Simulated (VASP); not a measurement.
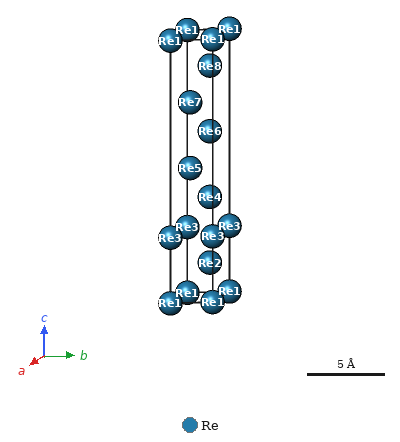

The input geometry (spheres-only view of the cell of the calculation, seen slightly off an axis; atoms are numbered from 1 in the order of the input). An atom can appear more than once, as a periodic image.

# Geometry relaxation of Re (part 1 of 2)

The run: geometry relaxation of Re (interface cell, 8 atoms in the cell). Method and program: Kohn-Sham DFT of a periodic cell, PBE, VASP PAW PBE potentials, recommended, no spin polarisation (VASP 6.6.1).

INCAR:
```
ALGO     = Normal         # electronic algorithm
EDIFF    = 1E-7           # SCF threshold, eV
EDIFFG   = -0.01          # ionic threshold
ENCUT    = 520            # plane-wave cutoff, eV
GGA      = PE             # functional
IBRION   = 2              # ionic algorithm
ISIF     = 2              # what is computed and relaxed
ISMEAR   = 1              # smearing method
KPAR     = 2            
LASPH    = T              # aspherical terms in the spheres
LCHARG   = F              # write CHGCAR
LREAL    = F              # projectors in reciprocal space
LWAVE    = F              # write WAVECAR
NELM     = 120            # most SCF steps
NSW      = 90             # ionic steps
PREC     = Accurate       # precision mode
SIGMA    = 0.1            # smearing width, eV
```

KPOINTS:
```
k-points
0
Gamma
  19 19 5
```

POSCAR:
```
Re
1.0
    2.7757631600      0.0000000000      0.0000000000
   -1.3878815800      2.4038813900      0.0000000000
    0.0000000000      0.0000000000     17.9016609400
Re
8
Direct
    0.0000000000      0.0000000000      0.0000000000
    0.3333330000      0.6666670000      0.1250000000
    0.0000000000      0.0000000000      0.2500000000
    0.3333330000      0.6666670000      0.3750000000
    0.6666670000      0.3333330000      0.5000000000
    0.3333330000      0.6666670000      0.6250000000
    0.6666670000      0.3333330000      0.7500000000
    0.3333330000      0.6666670000      0.8750000000
```

Run on 2 threads of Intel Xeon (Granite Rapids), 64 GiB of memory available, shared host.

Command:
```bash
cat potpaw_PBE.64/Re/POTCAR > POTCAR
mpirun -np 2 vasp_std > vasp.out
```

OSZICAR:
```
N       E                     dE             d eps       ncg     rms          rms(c)
DAV:   1     0.107563363851E+04    0.10756E+04   -0.17632E+04 11854   0.212E+03
DAV:   2     0.752593346377E+02   -0.10004E+04   -0.96603E+03 12990   0.190E+03
DAV:   3    -0.747063480278E+02   -0.14997E+03   -0.14467E+03 15213   0.994E+02
DAV:   4    -0.986306824512E+02   -0.23924E+02   -0.22893E+02 14505   0.300E+02
DAV:   5    -0.103400100966E+03   -0.47694E+01   -0.44424E+01 13739   0.924E+01    0.817E+01
DAV:   6    -0.100193432546E+03    0.32067E+01   -0.14766E+01 13769   0.494E+01    0.330E+01
DAV:   7    -0.991958190480E+02    0.99761E+00   -0.67125E+00 14005   0.381E+01    0.361E+00
DAV:   8    -0.992549031203E+02   -0.59084E-01   -0.20097E+00 14407   0.179E+01    0.107E+00
DAV:   9    -0.993151632886E+02   -0.60260E-01   -0.91542E-01 15743   0.830E+00    0.155E+00
DAV:  10    -0.993164032009E+02   -0.12399E-02   -0.44286E-01 15080   0.885E+00    0.690E-01
DAV:  11    -0.993353440366E+02   -0.18941E-01   -0.18748E-01 14839   0.196E+00    0.395E-01
DAV:  12    -0.993465057461E+02   -0.11162E-01   -0.10917E-01 14639   0.845E-01    0.139E-01
DAV:  13    -0.993545687549E+02   -0.80630E-02   -0.78150E-02 15255   0.589E-01    0.670E-02
DAV:  14    -0.993597019128E+02   -0.51332E-02   -0.50306E-02 13895   0.399E-01    0.664E-02
DAV:  15    -0.993630028631E+02   -0.33010E-02   -0.32147E-02 15471   0.200E-01    0.424E-02
DAV:  16    -0.993653325992E+02   -0.23297E-02   -0.22716E-02 14896   0.138E-01    0.308E-02
DAV:  17    -0.993670308776E+02   -0.16983E-02   -0.16567E-02 11943   0.106E-01    0.275E-02
DAV:  18    -0.993683194243E+02   -0.12885E-02   -0.12605E-02 11136   0.825E-02    0.214E-02
DAV:  19    -0.993693399841E+02   -0.10206E-02   -0.10054E-02 15543   0.149E-01    0.113E-02
DAV:  20    -0.993701618114E+02   -0.82183E-03   -0.80583E-03 13600   0.856E-02    0.849E-03
DAV:  21    -0.993707947400E+02   -0.63293E-03   -0.62315E-03  7895   0.450E-02    0.726E-03
DAV:  22    -0.993713157008E+02   -0.52096E-03   -0.51403E-03  7848   0.335E-02    0.832E-03
DAV:  23    -0.993717526508E+02   -0.43695E-03   -0.43213E-03  7655   0.340E-02    0.842E-03
DAV:  24    -0.993721275992E+02   -0.37495E-03   -0.37142E-03  7440   0.317E-02    0.728E-03
DAV:  25    -0.993724478045E+02   -0.32021E-03   -0.31812E-03  7344   0.281E-02    0.646E-03
DAV:  26    -0.993727177926E+02   -0.26999E-03   -0.26809E-03  7295   0.192E-02    0.673E-03
DAV:  27    -0.993729559008E+02   -0.23811E-03   -0.23640E-03  7248   0.214E-02    0.823E-03
DAV:  28    -0.993731598088E+02   -0.20391E-03   -0.20276E-03  7223   0.169E-02    0.826E-03
DAV:  29    -0.993733374017E+02   -0.17759E-03   -0.17674E-03  7104   0.148E-02    0.940E-03
DAV:  30    -0.993734921288E+02   -0.15473E-03   -0.15432E-03  7008   0.140E-02    0.976E-03
DAV:  31    -0.993736277403E+02   -0.13561E-03   -0.13505E-03  6984   0.147E-02    0.950E-03
DAV:  32    -0.993737467290E+02   -0.11899E-03   -0.11856E-03  6936   0.113E-02    0.105E-02
DAV:  33    -0.993738499171E+02   -0.10319E-03   -0.10290E-03  6864   0.118E-02    0.102E-02
DAV:  34    -0.993739403516E+02   -0.90435E-04   -0.90163E-04  6840   0.873E-03    0.108E-02
DAV:  35    -0.993740215988E+02   -0.81247E-04   -0.81120E-04  6768   0.107E-02    0.106E-02
DAV:  36    -0.993740935315E+02   -0.71933E-04   -0.71820E-04  6696   0.796E-03    0.112E-02
DAV:  37    -0.993741561770E+02   -0.62645E-04   -0.62490E-04  6696   0.834E-03    0.110E-02
DAV:  38    -0.993742116270E+02   -0.55450E-04   -0.55341E-04  6624   0.705E-03    0.116E-02
DAV:  39    -0.993742611560E+02   -0.49529E-04   -0.49450E-04  6552   0.708E-03    0.114E-02
DAV:  40    -0.993743049559E+02   -0.43800E-04   -0.43683E-04  6504   0.748E-03    0.120E-02
DAV:  41    -0.993743434870E+02   -0.38531E-04   -0.38467E-04  6480   0.589E-03    0.118E-02
DAV:  42    -0.993743778138E+02   -0.34327E-04   -0.34246E-04  6384   0.657E-03    0.123E-02
DAV:  43    -0.993744085291E+02   -0.30715E-04   -0.30663E-04  6336   0.511E-03    0.121E-02
DAV:  44    -0.993744360882E+02   -0.27559E-04   -0.27559E-04  6288   0.608E-03    0.126E-02
DAV:  45    -0.993744608209E+02   -0.24733E-04   -0.24725E-04  6256   0.454E-03    0.123E-02
DAV:  46    -0.993744830762E+02   -0.22255E-04   -0.22235E-04  6264   0.604E-03    0.127E-02
DAV:  47    -0.993745028695E+02   -0.19793E-04   -0.19771E-04  6232   0.402E-03    0.125E-02
DAV:  48    -0.993745207228E+02   -0.17853E-04   -0.17828E-04  6192   0.507E-03    0.128E-02
DAV:  49    -0.993745367746E+02   -0.16052E-04   -0.16059E-04  6192   0.353E-03    0.128E-02
DAV:  50    -0.993745513700E+02   -0.14595E-04   -0.14594E-04  6160   0.453E-03    0.129E-02
DAV:  51    -0.993745641726E+02   -0.12803E-04   -0.13045E-04  6119   0.506E-03    0.131E-02
DAV:  52    -0.993745758487E+02   -0.11676E-04   -0.11678E-04  6096   0.425E-03    0.128E-02
DAV:  53    -0.993745864266E+02   -0.10578E-04   -0.10556E-04  6095   0.472E-03    0.132E-02
DAV:  54    -0.993745959548E+02   -0.95282E-05   -0.95532E-05  6040   0.381E-03    0.129E-02
DAV:  55    -0.993746047098E+02   -0.87550E-05   -0.87847E-05  6024   0.414E-03    0.132E-02
DAV:  56    -0.993746126202E+02   -0.79104E-05   -0.79464E-05  6016   0.404E-03    0.129E-02
DAV:  57    -0.993746197273E+02   -0.71070E-05   -0.71136E-05  5976   0.277E-03    0.132E-02
DAV:  58    -0.993746261490E+02   -0.64217E-05   -0.64305E-05  5928   0.328E-03    0.130E-02
DAV:  59    -0.993746320999E+02   -0.59509E-05   -0.59417E-05  5903   0.262E-03    0.133E-02
DAV:  60    -0.993746374441E+02   -0.53442E-05   -0.53593E-05  5880   0.293E-03    0.131E-02
DAV:  61    -0.993746421872E+02   -0.47431E-05   -0.48169E-05  5782   0.284E-03    0.132E-02
DAV:  62    -0.993746464207E+02   -0.42336E-05   -0.44034E-05  5784   0.260E-03    0.130E-02
DAV:  63    -0.993746503648E+02   -0.39441E-05   -0.39741E-05  5784   0.419E-03    0.130E-02
DAV:  64    -0.993746538614E+02   -0.34966E-05   -0.35857E-05  5688   0.241E-03    0.130E-02
DAV:  65    -0.993746570944E+02   -0.32330E-05   -0.32896E-05  5688   0.418E-03    0.131E-02
DAV:  66    -0.993746579074E+02   -0.81301E-06   -0.30611E-05  5530   0.189E-02    0.189E-02
DAV:  67    -0.993746602873E+02   -0.23800E-05   -0.27939E-05  7733   0.986E-03    0.238E-02
DAV:  68    -0.993746629200E+02   -0.26326E-05   -0.24498E-05  5962   0.126E-02    0.207E-02
DAV:  69    -0.993746652190E+02   -0.22990E-05   -0.22155E-05  5562   0.629E-03    0.220E-02
DAV:  70    -0.993746671950E+02   -0.19761E-05   -0.20137E-05  5538   0.965E-03    0.215E-02
DAV:  71    -0.993746684756E+02   -0.12805E-05   -0.18376E-05  5442   0.869E-03    0.255E-02
DAV:  72    -0.993746701552E+02   -0.16797E-05   -0.16822E-05  5442   0.843E-03    0.224E-02
DAV:  73    -0.993746716565E+02   -0.15012E-05   -0.15239E-05  5442   0.763E-03    0.215E-02
DAV:  74    -0.993746730623E+02   -0.14058E-05   -0.13841E-05  5442   0.770E-03    0.213E-02
DAV:  75    -0.993746742934E+02   -0.12311E-05   -0.12510E-05  5434   0.724E-03    0.209E-02
DAV:  76    -0.993746752017E+02   -0.90830E-06   -0.11743E-05  6754   0.825E-03    0.235E-02
DAV:  77    -0.993746764556E+02   -0.12539E-05   -0.10452E-05  5346   0.124E-02    0.178E-02
DAV:  78    -0.993746775947E+02   -0.11391E-05   -0.94933E-06  5362   0.724E-03    0.162E-02
DAV:  79    -0.993746785112E+02   -0.91655E-06   -0.86154E-06  5346   0.113E-02    0.126E-02
DAV:  80    -0.993746794564E+02   -0.94516E-06   -0.78019E-06  5298   0.697E-03    0.132E-02
DAV:  81    -0.993746805422E+02   -0.10858E-05   -0.72567E-06  5263   0.878E-03    0.107E-02
DAV:  82    -0.993746813249E+02   -0.78270E-06   -0.64866E-06  5223   0.914E-03    0.114E-02
DAV:  83    -0.993746819048E+02   -0.57995E-06   -0.57853E-06  5223   0.711E-03    0.112E-02
DAV:  84    -0.993746824261E+02   -0.52129E-06   -0.52255E-06  5223   0.719E-03    0.113E-02
DAV:  85    -0.993746829356E+02   -0.50949E-06   -0.47784E-06  5223   0.598E-03    0.111E-02
DAV:  86    -0.993746833222E+02   -0.38653E-06   -0.43493E-06  5169   0.799E-03    0.120E-02
DAV:  87    -0.993746837545E+02   -0.43233E-06   -0.39173E-06  5145   0.621E-03    0.109E-02
DAV:  88    -0.993746840518E+02   -0.29736E-06   -0.35716E-06  5145   0.601E-03    0.120E-02
DAV:  89    -0.993746843208E+02   -0.26893E-06   -0.32385E-06  5121   0.481E-03    0.109E-02
DAV:  90    -0.993746845389E+02   -0.21816E-06   -0.29428E-06  5097   0.693E-03    0.121E-02
DAV:  91    -0.993746849908E+02   -0.45190E-06   -0.28818E-06  5131   0.792E-03    0.139E-02
DAV:  92    -0.993746854390E+02   -0.44822E-06   -0.25359E-06  5027   0.981E-03    0.152E-02
DAV:  93    -0.993746852963E+02    0.14272E-06   -0.22451E-06  4971   0.831E-03    0.162E-02
DAV:  94    -0.993746854948E+02   -0.19847E-06   -0.19950E-06  4971   0.695E-03    0.144E-02
DAV:  95    -0.993746856624E+02   -0.16759E-06   -0.17860E-06  4947   0.637E-03    0.161E-02
DAV:  96    -0.993746849349E+02    0.72752E-06   -0.18046E-06  4957   0.135E-02    0.216E-02
DAV:  97    -0.993746848537E+02    0.81168E-07   -0.19296E-06  6359   0.823E-03    0.180E-02
DAV:  98    -0.993746849465E+02   -0.92814E-07   -0.14049E-06  5323   0.129E-02    0.193E-02
DAV:  99    -0.993746849015E+02    0.45018E-07   -0.12332E-06  5024   0.674E-03    0.171E-02
DAV: 100    -0.993746848576E+02    0.43844E-07   -0.11017E-06  5088   0.110E-02    0.196E-02
DAV: 101    -0.993746837043E+02    0.11534E-05   -0.75831E-06 12378   0.306E-02    0.268E-02
DAV: 102    -0.993746837040E+02    0.24511E-09   -0.16358E-06  7017   0.152E-02    0.222E-02
DAV: 103    -0.993746837754E+02   -0.71329E-07   -0.95175E-07  5882   0.908E-03
   1 F= -.99374684E+02 E0= -.99374965E+02  d E =-.993747E+02
```

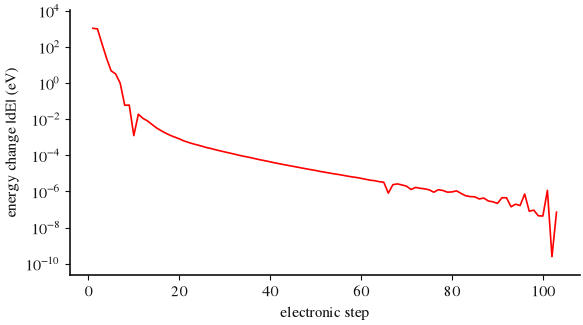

Convergence of the self-consistent field: energy change |dE| against the electronic step. It takes 103 electronic steps.

Parts of OUTCAR:
```
EDIFF = 1E-7
   EDIFFG = -0.01
   ENCUT = 520
   GGA = PE
   IBRION = 2
   ISIF = 2
   ISMEAR = 1
   LASPH = T
   LREAL = F
   NELM = 120
   NSW = 90
   PREC = Accurate

 ion  position               nearest neighbor table
   1  0.000  0.000  0.000-   2 2.75   8 2.75   2 2.75   8 2.75   2 2.75   8 2.75
   2  0.333  0.667  0.125-   1 2.75   3 2.75   1 2.75   3 2.75   1 2.75   3 2.75
   3  0.000  0.000  0.250-   2 2.75   4 2.75   2 2.75   4 2.75   2 2.75   4 2.75
   4  0.333  0.667  0.375-   5 2.75   3 2.75   5 2.75   3 2.75   3 2.75   5 2.75
   5  0.667  0.333  0.500-   4 2.75   6 2.75   4 2.75   6 2.75   4 2.75   6 2.75
   6  0.333  0.667  0.625-   5 2.75   7 2.75   5 2.75   7 2.75   5 2.75   7 2.75
   7  0.667  0.333  0.750-   6 2.75   8 2.75   6 2.75   8 2.75   6 2.75   8 2.75
   8  0.333  0.667  0.875-   7 2.75   1 2.75   7 2.75   1 2.75   1 2.75   7 2.75

  LATTYP: Found a hexagonal cell.
 ALAT       =     2.7757631600
 C/A-ratio  =     6.4492753553

  Lattice vectors:

 A1 = (   2.7757631600,   0.0000000000,   0.0000000000)
 A2 = (  -1.3878815800,   2.4038813900,   0.0000000000)
 A3 = (   0.0000000000,   0.0000000000,  17.9016609400)

Analysis of symmetry for initial positions (statically):
=====================================================================
 Subroutine PRICEL returns:
 Original cell was already a primitive cell.

 Routine SETGRP: Setting up the symmetry group for a
 hexagonal supercell.

 Subroutine GETGRP returns: Found 24 space group operations
 (whereof  6 operations were pure point group operations)
 out of a pool of 24 trial point group operations.

The static configuration has the point symmetry C_3v.
 The point group associated with its full space group is D_6h.

Analysis of symmetry for dynamics (positions and initial velocities):
=====================================================================
 Subroutine PRICEL returns:
 Original cell was already a primitive cell.

 Routine SETGRP: Setting up the symmetry group for a
 hexagonal supercell.

 Subroutine GETGRP returns: Found 24 space group operations
 (whereof  6 operations were pure point group operations)
 out of a pool of 24 trial point group operations.

The dynamic configuration has the point symmetry C_3v.
 The point group associated with its full space group is D_6h.

 Subroutine INISYM returns: Found 24 space group operations
 (whereof  6 operations are pure point group operations),
 and found     1 'primitive' translations

----------------------------------------------------------------------------------------

                                     Primitive cell

  volume of cell :     119.4507

  direct lattice vectors                    reciprocal lattice vectors
     2.775763160  0.000000000  0.000000000     0.360261284  0.207996951  0.000000000
    -1.387881580  2.403881390  0.000000000     0.000000000  0.415993902  0.000000000
     0.000000000  0.000000000 17.901660940     0.000000000  0.000000000  0.055860738

  length of vectors
     2.775763160  2.775763141 17.901660940     0.415993899  0.415993902  0.055860738

  position of ions in fractional coordinates (direct lattice)
     0.000000000  0.000000000  0.000000000
     0.333333000  0.666667000  0.125000000
     0.000000000  0.000000000  0.250000000
     0.333333000  0.666667000  0.375000000
     0.666667000  0.333333000  0.500000000
     0.333333000  0.666667000  0.625000000
     0.666667000  0.333333000  0.750000000
     0.333333000  0.666667000  0.875000000

  ion indices of the primitive-cell ions
   primitive index   ion index
                 1           1
                 2           2
                 3           3
                 4           4
                 5           5
                 6           6
                 7           7
                 8           8

----------------------------------------------------------------------------------------

 KPOINTS: k-points

Automatic generation of k-mesh.
 Grid dimensions read from file:
 generate k-points for:   19   19    5

 Generating k-lattice:

  Cartesian coordinates                     Fractional coordinates (reciprocal lattice)
     0.018961120  0.010947208  0.000000000     0.052631579  0.000000000  0.000000000
     0.000000000  0.021894416  0.000000000     0.000000000  0.052631579  0.000000000
     0.000000000  0.000000000  0.011172148     0.000000000  0.000000000  0.200000000

  Length of vectors
     0.021894416  0.021894416  0.011172148

  Shift w.r.t. Gamma in fractional coordinates (k-lattice)
     0.000000000  0.000000000  0.000000000

 Subroutine IBZKPT returns following result:
 ===========================================

 Found    120 irreducible k-points:
```

Time and hardware: the PBE relaxation behind this (8 atoms in its input) took 20 min (wall time) on 2 MPI ranks of Intel Xeon 6975P-C (Granite Rapids). The machine was shared with other jobs.

Checking the settings:

The output of the VASP run above holds a warning:

```
Your highest band is occupied at some k-points! Unless you are
performing a calculation for an insulator or semiconductor, without
unoccupied bands, you have included TOO FEW BANDS!! Please increase
the parameter NBANDS in file INCAR to ensure that the highest band
is unoccupied at all k-points. It is always recommended to include
a few unoccupied bands to accelerate the convergence of
molecular-dynamics runs (even for insulators or semiconductors),
since the presence of unoccupied bands improves wavefunction
prediction and helps to suppress 'band-crossings'.
```

With 33 bands the highest one wasn't always empty. A run without an empty band can't tell whether further states should be occupied, and if they should, its results are off.

So the calculation was run again with this line in the INCAR, and nothing else changed:

```
NBANDS = 47
```

The warning no longer appears.

|  | first run | second run |
| --- | --- | --- |
| energy per atom, σ → 0 (eV) | -12.4219 | -12.4220 |

Here the values hardly move, which could only be known by checking.

Both runs used VASP 6.6.1, the later one in a build with local bug fixes. The second took 25 min on one core of an Intel Xeon Platinum 8375C, on a shared host.
